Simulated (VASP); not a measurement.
# Geometry relaxation of RbTe$_{4}$ (part 3 of 3)

The same run, continued: RbTe$_{4}$ (P4/mmm, 5 atoms in the cell); Kohn-Sham DFT of a periodic cell, PBE with D3(BJ), VASP PAW PBE potentials, recommended, no spin polarisation (VASP 6.6.1); cutoff 600 eV, 10×10×4 k-mesh, Gaussian smearing of 0.1 eV. The structure was built on a prototype by a generator; it need not be a known phase. It belongs to a series of runs on one base structure; here: Rb between sheets of the Te type, stage 2 (P4/mmm, No. 123).

Geometry of the input (Å; fractional positions):
```
4.3481  0.0000  0.0000
0.0000  4.3481  0.0000
0.0000  0.0000  9.7510
Rb 0.5000  0.5000  0.0000
Te 0.5000  0.0000  0.6892
Te 0.0000  0.5000  0.6892
Te 0.5000  0.0000  0.3108
Te 0.0000  0.5000  0.3108
```

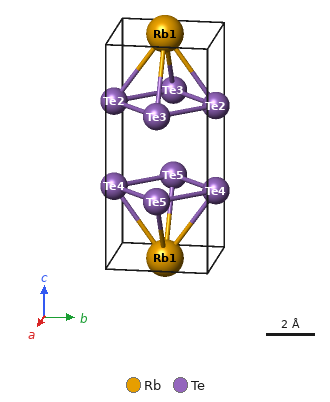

*The geometry at step 5, counting from 0 (ball-and-stick view of the cell of the calculation, seen at an oblique angle; atoms are numbered from 1 in the order of the input).*

### Parts of OUTCAR, continued
```
 -----------------------------------------------------------------------------------
      2.17794      2.17794      0.00000         0.000000     -0.000000      0.000000
      2.17794      0.00000      6.76320         0.000000      0.000000      0.006248
      4.35589      2.17794      6.76320         0.000000      0.000000      0.006248
      2.17794      0.00000      3.03782        -0.000000     -0.000000     -0.006248
      0.00000      2.17794      3.03782        -0.000000     -0.000000     -0.006248
 -----------------------------------------------------------------------------------
    total drift:                                0.000000      0.000000      0.000000

  FREE ENERGIE OF THE ION-ELECTRON SYSTEM (eV)
  ---------------------------------------------------
  free  energy   TOTEN  =       -16.6539160271 eV

  energy  without entropy=      -16.6377364855  energy(sigma->0) =      -16.64582626

--------------------------------------- Ionic step        9  -------------------------------------------

 number of electron      33.0000002 magnetization

------------------------ aborting loop because EDIFF is reached ----------------------------------------

 Edisp (eV)   -1.79102

 E8    (eV) :    -0.8512

  FORCE on cell =-STRESS in cart. coord.  units (eV):
  Direction    XX          YY          ZZ          XY          YZ          ZX
  --------------------------------------------------------------------------------------
  Ewald    -413.60292  -413.60292  -514.77548    -0.00000    -0.00000    -0.00000
  Hartree    77.58224    77.58224    71.18789    -0.00000    -0.00000    -0.00000
  E(xc)    -125.69614  -125.69614  -127.70693     0.00000     0.00000     0.00000
  Local    -177.86135  -177.86135  -108.46669    -0.00000    -0.00000     0.00000
  n-local   392.84981   393.69043   412.00091     8.59544     0.03629     0.08846
  augment  -104.76037  -104.76037  -113.19844     0.00000     0.00000    -0.00000
  Kinetic   308.97506   328.97012   348.83968    13.65617     0.03481    -0.06149
  Fock        0.00000     0.00000     0.00000     0.00000     0.00000     0.00000
  vdW        -1.86042    -1.86042    -1.83840    -0.00000    -0.00000    -0.00000
  -------------------------------------------------------------------------------------
  Total      -0.05215    -0.05215    -0.05336     0.00000     0.00000     0.00000
  in kB      -0.44955    -0.44955    -0.45994     0.00000     0.00000     0.00000
  external pressure =       -0.45 kB  Pullay stress =        0.00 kB

 VOLUME and BASIS-vectors are now :
 -----------------------------------------------------------------------------
  energy-cutoff  :      600.00
  volume of cell :      185.87
      direct lattice vectors                 reciprocal lattice vectors
     4.355082001  0.000000000  0.000000000     0.229616802 -0.000000000 -0.000000000
    -0.000000000  4.355082001 -0.000000000     0.000000000  0.229616802 -0.000000000
     0.000000000  0.000000000  9.799710132     0.000000000  0.000000000  0.102043835

 POSITION                                       TOTAL-FORCE (eV/Angst)
 -----------------------------------------------------------------------------------
      2.17754      2.17754      0.00000        -0.000000      0.000000      0.000000
      2.17754      4.35508      6.76345         0.000000      0.000000      0.004598
      0.00000      2.17754      6.76345         0.000000      0.000000      0.004598
      2.17754      0.00000      3.03626        -0.000000     -0.000000     -0.004598
      0.00000      2.17754      3.03626        -0.000000     -0.000000     -0.004598
 -----------------------------------------------------------------------------------
    total drift:                                0.000000      0.000000      0.000000

  FREE ENERGIE OF THE ION-ELECTRON SYSTEM (eV)
  ---------------------------------------------------
  free  energy   TOTEN  =       -16.6539724769 eV

  energy  without entropy=      -16.6377769587  energy(sigma->0) =      -16.64587472

--------------------------------------- Ionic step       10  -------------------------------------------

 number of electron      33.0000002 magnetization

 Free energy of the ion-electron system (eV)
  ---------------------------------------------------
  Ewald energy   TEWEN  =     -1342.46076943
  -Hartree energ DENC   =      -226.28040874
  -exchange      EXHF   =         0.00000000
  -V(xc)+E(xc)   XCENC  =       -82.66629021
  PAW double counting   =      2470.72308554    -2312.93929027
  entropy T*S    EENTRO =        -0.01623221
  eigenvalues    EBANDS =      -110.76624639
  Solvation  Ediel_sol  =         0.00000000
  ext. energy  EPLUGINS =         0.00000000
  ---------------------------------------------------
  free energy    TOTEN  =       -14.86101599 eV

  energy without entropy =      -14.84478378  energy(sigma->0) =      -14.85289989

 E-fermi :   4.3439     XC(G=0):  -8.3952     alpha+bet : -9.3314

 val. band max:        4.3396428532   @ k =   0.5000   0.1000   0.2500
 cond. band min:       4.3450933231   @ k =   0.5000   0.1000   0.5000
 fundamental gap:      0.0054504699
 Fermi energy:         4.3438800609

 k-point     1 :       0.0000    0.0000    0.0000
  band No.  band energies     occupation
      1     -23.0528      2.00000
      2      -8.6869      2.00000
      3      -8.5510      2.00000
      4      -7.1276      2.00000
      5      -7.1276      2.00000
      6      -6.9853      2.00000
      7      -4.1923      2.00000
      8      -3.8896      2.00000
      9      -0.0082      2.00000
     10       0.5376      2.00000
     11       0.5376      2.00000
     12       0.7479      2.00000
     13       0.7479      2.00000
     14       2.0142      2.00000
     15       3.9350      2.00000
     16       5.5830      0.00000
     17       5.7622      0.00000
     18       6.9722      0.00000
     19       6.9722      0.00000
     20       7.1037      0.00000

 k-point     2 :       0.1000    0.0000    0.0000
  band No.  band energies     occupation
      1     -23.0519      2.00000
      2      -8.6191      2.00000
      3      -8.4854      2.00000
      4      -7.1489      2.00000
      5      -7.1257      2.00000
      6      -6.9803      2.00000
      7      -4.4014      2.00000
      8      -4.1072      2.00000
      9       0.0663      2.00000
     10       0.6244      2.00000
     11       0.6941      2.00000
     12       0.8355      2.00000
     13       0.9241      2.00000
     14       2.0699      2.00000
     15       3.8111      2.00000
     16       5.4210      0.00000
     17       5.8782      0.00000
     18       6.5283      0.00000
     19       6.6103      0.00000
     20       6.7375      0.00000

 k-point     3 :       0.2000    0.0000    0.0000
  band No.  band energies     occupation
      1     -23.0493      2.00000
      2      -8.4181      2.00000
      3      -8.2921      2.00000
      4      -7.2029      2.00000
      5      -7.1209      2.00000
      6      -6.9656      2.00000
      7      -4.9324      2.00000
      8      -4.6515      2.00000
      9       0.2864      2.00000
     10       0.8839      2.00000
     11       1.0963      2.00000
     12       1.0970      2.00000
     13       1.3685      2.00000
     14       2.2348      2.00000
     15       3.4549      2.00000
     16       5.0040      0.00000
     17       5.5789      0.00000
     18       5.7892      0.00000
     19       5.8042      0.00000
     20       6.0871      0.00000

 k-point     4 :       0.3000    0.0000    0.0000
  band No.  band energies     occupation
      1     -23.0462      2.00000
      2      -8.0931      2.00000
      3      -7.9860      2.00000
      4      -7.2627      2.00000
      5      -7.1149      2.00000
      6      -6.9391      2.00000
      7      -5.6122      2.00000
      8      -5.3331      2.00000
      9       0.6410      2.00000
     10       1.3126      2.00000
     11       1.5290      2.00000
     12       1.6455      2.00000
     13       1.9579      2.00000
     14       2.5024      2.00000
     15       2.9242      2.00000
     16       4.4643      0.08844
     17       4.5304      0.00835
     18       4.7611      0.00000
     19       4.8387      0.00000
     20       5.1750      0.00000

 k-point     5 :       0.4000    0.0000    0.0000
  band No.  band energies     occupation
      1     -23.0437      2.00000
      2      -7.6892      2.00000
      3      -7.6225      2.00000
      4      -7.2707      2.00000
      5      -7.1100      2.00000
      6      -6.8772      2.00000
      7      -6.3091      2.00000
      8      -6.0040      2.00000
      9       1.1113      2.00000
     10       1.9047      2.00000
     11       2.1245      2.00000
     12       2.2768      2.00000
     13       2.3323      2.00000
     14       2.6375      2.00000
     15       2.8579      2.00000
     16       3.5351      2.00000
     17       3.7657      2.00000
     18       3.9103      2.00000
     19       3.9132      2.00000
     20       4.2661      1.72878

 [... the levels of 18 k-points are left out ...]

 k-point    24 :       0.2000    0.0000    0.2500
  band No.  band energies     occupation
      1     -23.0493      2.00000
      2      -8.4865      2.00000
      3      -8.2031      2.00000
      4      -7.2006      2.00000
      5      -7.1209      2.00000
      6      -6.9942      2.00000
      7      -4.9361      2.00000
      8      -4.6478      2.00000
      9       0.4063      2.00000
     10       0.8687      2.00000
     11       1.0977      2.00000
     12       1.1141      2.00000
     13       1.3679      2.00000
     14       2.0075      2.00000
     15       3.4930      2.00000
     16       4.9128      0.00000
     17       5.5709      0.00000
     18       5.8018      0.00000
     19       5.8131      0.00000
     20       6.0731      0.00000

 [... further k-points ...]

------------------------ aborting loop because EDIFF is reached ----------------------------------------

 Edisp (eV)   -1.79300

 E8    (eV) :    -0.8521

  FORCE on cell =-STRESS in cart. coord.  units (eV):
  Direction    XX          YY          ZZ          XY          YZ          ZX
  --------------------------------------------------------------------------------------
  Ewald    -413.45638  -413.45638  -515.54930    -0.00000    -0.00000    -0.00000
  Hartree    77.68687    77.68687    70.89911    -0.00000    -0.00000    -0.00000
  E(xc)    -125.71331  -125.71331  -127.73264    -0.00000    -0.00000     0.00000
  Local    -178.13373  -178.13373  -107.62931    -0.00000    -0.00000     0.00000
  n-local   392.86627   393.72220   412.10910     8.58046     0.03560     0.08828
  augment  -104.74252  -104.74252  -113.22447     0.00000     0.00000     0.00000
  Kinetic   308.98338   328.99814   349.00304    13.63072     0.03461    -0.06139
  Fock        0.00000     0.00000     0.00000     0.00000     0.00000     0.00000
  vdW        -1.86223    -1.86223    -1.84255     0.00000     0.00000    -0.00000
  -------------------------------------------------------------------------------------
  Total       0.01922     0.01922    -0.01149     0.00000     0.00000     0.00000
  in kB       0.16589     0.16589    -0.09919     0.00000     0.00000     0.00000
  external pressure =        0.08 kB  Pullay stress =        0.00 kB

 VOLUME and BASIS-vectors are now :
 -----------------------------------------------------------------------------
  energy-cutoff  :      600.00
  volume of cell :      185.59
      direct lattice vectors                 reciprocal lattice vectors
     4.352659676  0.000000000  0.000000000     0.229744587 -0.000000000 -0.000000000
    -0.000000000  4.352659676 -0.000000000     0.000000000  0.229744587 -0.000000000
     0.000000000  0.000000000  9.795759768     0.000000000  0.000000000  0.102084986

 POSITION                                       TOTAL-FORCE (eV/Angst)
 -----------------------------------------------------------------------------------
      2.17633      2.17633      0.00000         0.000000     -0.000000      0.000000
      2.17633      0.00000      6.76420        -0.000000     -0.000000     -0.001359
      4.35266      2.17633      6.76420        -0.000000     -0.000000     -0.001359
      2.17633      0.00000      3.03156         0.000000      0.000000      0.001359
      0.00000      2.17633      3.03156         0.000000      0.000000      0.001359
 -----------------------------------------------------------------------------------
    total drift:                                0.000000      0.000000      0.000000

  FREE ENERGIE OF THE ION-ELECTRON SYSTEM (eV)
  ---------------------------------------------------
  free  energy   TOTEN  =       -16.6540190102 eV

  energy  without entropy=      -16.6377868017  energy(sigma->0) =      -16.64590291

 reached required accuracy - stopping structural energy minimisation
```

### CONTCAR
```
RbTe4
   1.00000000000000
     4.3526596764958159    0.0000000000000000    0.0000000000000000
    -0.0000000000000000    4.3526596764958159   -0.0000000000000000
     0.0000000000000000    0.0000000000000000    9.7957597682049737
  Rb              Te
     1     4
Direct
     0.5000000000000000    0.5000000000000000    0.0000000000000000
     0.5000000000000000    0.0000000000000000    0.6905229062006285
     1.0000000000000000    0.5000000000000000    0.6905229062006285
     0.5000000000000000    0.0000000000000000    0.3094770937993715
     0.0000000000000000    0.5000000000000000    0.3094770937993715

  0.00000000E+00  0.00000000E+00  0.00000000E+00
  0.00000000E+00  0.00000000E+00  0.00000000E+00
  0.00000000E+00  0.00000000E+00  0.00000000E+00
  0.00000000E+00  0.00000000E+00  0.00000000E+00
  0.00000000E+00  0.00000000E+00  0.00000000E+00
```

### Trajectory as extended XYZ (Å, eV, eV/Å), 10 frames, from step=0 to step=9
```
5
Lattice="4.3481 0.0000 0.0000 0.0000 4.3481 0.0000 0.0000 0.0000 9.7510" Properties=species:S:1:pos:R:3:forces:R:3 step=0 energy=-16.65296
Rb    2.1740    2.1740    0.0000    0.0000   0.0000   0.0000
Te    2.1740    0.0000    6.7206    0.0000   0.0000   0.0164
Te    0.0000    2.1740    6.7206    0.0000   0.0000   0.0164
Te    2.1740    0.0000    3.0304    0.0000   0.0000  -0.0164
Te    0.0000    2.1740    3.0304    0.0000   0.0000  -0.0164
5
Lattice="4.3588 0.0000 0.0000 0.0000 4.3588 -0.0000 0.0000 0.0000 9.7680" Properties=species:S:1:pos:R:3:forces:R:3 step=1 energy=-16.65351
Rb    2.1794    2.1794    9.7680    0.0000   0.0000   0.0000
Te    2.1794    4.3588    6.7331    0.0000   0.0000   0.0140
Te    0.0000    2.1794    6.7331    0.0000   0.0000   0.0140
Te    2.1794    0.0000    3.0349    0.0000   0.0000  -0.0140
Te    4.3588    2.1794    3.0349    0.0000   0.0000  -0.0140
5
Lattice="4.3562 0.0000 0.0000 0.0000 4.3562 -0.0000 0.0000 0.0000 9.7640" Properties=species:S:1:pos:R:3:forces:R:3 step=2 energy=-16.65357
Rb    2.1781    2.1781    0.0000    0.0000   0.0000   0.0000
Te    2.1781    0.0000    6.7301    0.0000   0.0000   0.0145
Te    0.0000    2.1781    6.7301    0.0000   0.0000   0.0145
Te    2.1781    4.3562    3.0338    0.0000   0.0000  -0.0145
Te    0.0000    2.1781    3.0338    0.0000   0.0000  -0.0145
5
Lattice="4.3560 0.0000 0.0000 0.0000 4.3560 -0.0000 0.0000 0.0000 9.7636" Properties=species:S:1:pos:R:3:forces:R:3 step=3 energy=-16.65357
Rb    2.1780    2.1780    0.0000    0.0000   0.0000   0.0000
Te    2.1780    0.0000    6.7298    0.0000   0.0000   0.0149
Te    0.0000    2.1780    6.7298    0.0000   0.0000   0.0149
Te    2.1780    0.0000    3.0337    0.0000   0.0000  -0.0149
Te    4.3560    2.1780    3.0337    0.0000   0.0000  -0.0149
5
Lattice="4.3553 0.0000 0.0000 -0.0000 4.3553 -0.0000 0.0000 0.0000 9.7713" Properties=species:S:1:pos:R:3:forces:R:3 step=4 energy=-16.65367
Rb    2.1777    2.1777    0.0000    0.0000   0.0000   0.0000
Te    2.1777    4.3553    6.7359    0.0000   0.0000   0.0143
Te    0.0000    2.1777    6.7359    0.0000   0.0000   0.0143
Te    2.1777    0.0000    3.0354    0.0000   0.0000  -0.0143
Te    0.0000    2.1777    3.0354    0.0000   0.0000  -0.0143
5
Lattice="4.3533 0.0000 0.0000 -0.0000 4.3533 -0.0000 0.0000 0.0000 9.7947" Properties=species:S:1:pos:R:3:forces:R:3 step=5 energy=-16.65379
Rb    2.1766    2.1766    0.0000    0.0000   0.0000   0.0000
Te    2.1766    0.0000    6.7542    0.0000   0.0000   0.0143
Te    4.3533    2.1766    6.7542    0.0000   0.0000   0.0143
Te    2.1766    0.0000    3.0405    0.0000   0.0000  -0.0143
Te    0.0000    2.1766    3.0405    0.0000   0.0000  -0.0143
5
Lattice="4.3543 0.0000 0.0000 -0.0000 4.3543 -0.0000 0.0000 0.0000 9.7971" Properties=species:S:1:pos:R:3:forces:R:3 step=6 energy=-16.65387
Rb    2.1771    2.1771    0.0000    0.0000   0.0000   0.0000
Te    2.1771    4.3543    6.7576    0.0000   0.0000   0.0114
Te    0.0000    2.1771    6.7576    0.0000   0.0000   0.0114
Te    2.1771    0.0000    3.0395    0.0000   0.0000  -0.0114
Te    0.0000    2.1771    3.0395    0.0000   0.0000  -0.0114
5
Lattice="4.3559 0.0000 0.0000 -0.0000 4.3559 -0.0000 0.0000 0.0000 9.8010" Properties=species:S:1:pos:R:3:forces:R:3 step=7 energy=-16.65392
Rb    2.1779    2.1779    0.0000    0.0000   0.0000   0.0000
Te    2.1779    0.0000    6.7632    0.0000   0.0000   0.0062
Te    4.3559    2.1779    6.7632    0.0000   0.0000   0.0062
Te    2.1779    0.0000    3.0378    0.0000   0.0000  -0.0062
Te    0.0000    2.1779    3.0378    0.0000   0.0000  -0.0062
5
Lattice="4.3551 0.0000 0.0000 -0.0000 4.3551 -0.0000 0.0000 0.0000 9.7997" Properties=species:S:1:pos:R:3:forces:R:3 step=8 energy=-16.65397
Rb    2.1775    2.1775    0.0000    0.0000   0.0000   0.0000
Te    2.1775    4.3551    6.7635    0.0000   0.0000   0.0046
Te    0.0000    2.1775    6.7635    0.0000   0.0000   0.0046
Te    2.1775    0.0000    3.0363    0.0000   0.0000  -0.0046
Te    0.0000    2.1775    3.0363    0.0000   0.0000  -0.0046
5
Lattice="4.3527 0.0000 0.0000 -0.0000 4.3527 -0.0000 0.0000 0.0000 9.7958" Properties=species:S:1:pos:R:3:forces:R:3 step=9 energy=-16.65402
Rb    2.1763    2.1763    0.0000    0.0000   0.0000   0.0000
Te    2.1763    0.0000    6.7642    0.0000   0.0000  -0.0014
Te    4.3527    2.1763    6.7642    0.0000   0.0000  -0.0014
Te    2.1763    0.0000    3.0316    0.0000   0.0000   0.0014
Te    0.0000    2.1763    3.0316    0.0000   0.0000   0.0014
```

### Key numbers

```csv
quantity,value
outcome,converged
space group (tolerance 0.01 Å),P4/mmm (123)
electrons treated,33
free energy,−16.6540 eV
dispersion energy,−1.7930 eV
Fermi energy,4.344 eV
gap on the k-point mesh,none (metallic)
pressure,0.01 GPa
final volume,185.59 Å³
largest force (length of the vector) at the end,0.001 eV/Å
final cell,"a = 4.353 Å, b = 4.353 Å, c = 9.796 Å, α = 90.00°, β = 90.00°, γ = 90.00°"
wall time,18 min
peak memory,0.52 GiB
```

Hardware: one MPI rank of Intel Xeon Platinum 8488C (Sapphire Rapids). The host was shared with other jobs.

A second look at the settings:

The output of the VASP run above holds a warning:

```
Your highest band is occupied at some k-points! Unless you are
performing a calculation for an insulator or semiconductor, without
unoccupied bands, you have included TOO FEW BANDS!! Please increase
the parameter NBANDS in file INCAR to ensure that the highest band
is unoccupied at all k-points. It is always recommended to include
a few unoccupied bands to accelerate the convergence of
molecular-dynamics runs (even for insulators or semiconductors),
since the presence of unoccupied bands improves wavefunction
prediction and helps to suppress 'band-crossings'.
```

With 20 bands the highest one wasn't always empty. A run without an empty band can't tell whether further states should be occupied, and if they should, its results are off.

So the calculation was run again with this line in the INCAR, and nothing else changed:

```
NBANDS = 28
```

The warning no longer appears.

|  | first run | second run |
| --- | --- | --- |
| energy per atom, σ → 0 (eV) | -3.3292 | -3.3292 |
| relaxed volume per atom (Å³) | 37.12 | 37.13 |
| relaxed length of the first cell vector (Å) | 4.353 | 4.353 |
| relaxed length of the third cell vector (Å) | 9.796 | 9.797 |

Here the values hardly move, which could only be known by checking.

Both runs used VASP 6.6.1, the later one in a build with local bug fixes. The second took 43 min on one core of an Intel Xeon Platinum 8375C, on a shared host.

Launch command:

```sh
cat potpaw_PBE.64/Rb_sv/POTCAR potpaw_PBE.64/Te/POTCAR > POTCAR
mpirun -np 1 vasp_std > vasp.out
```
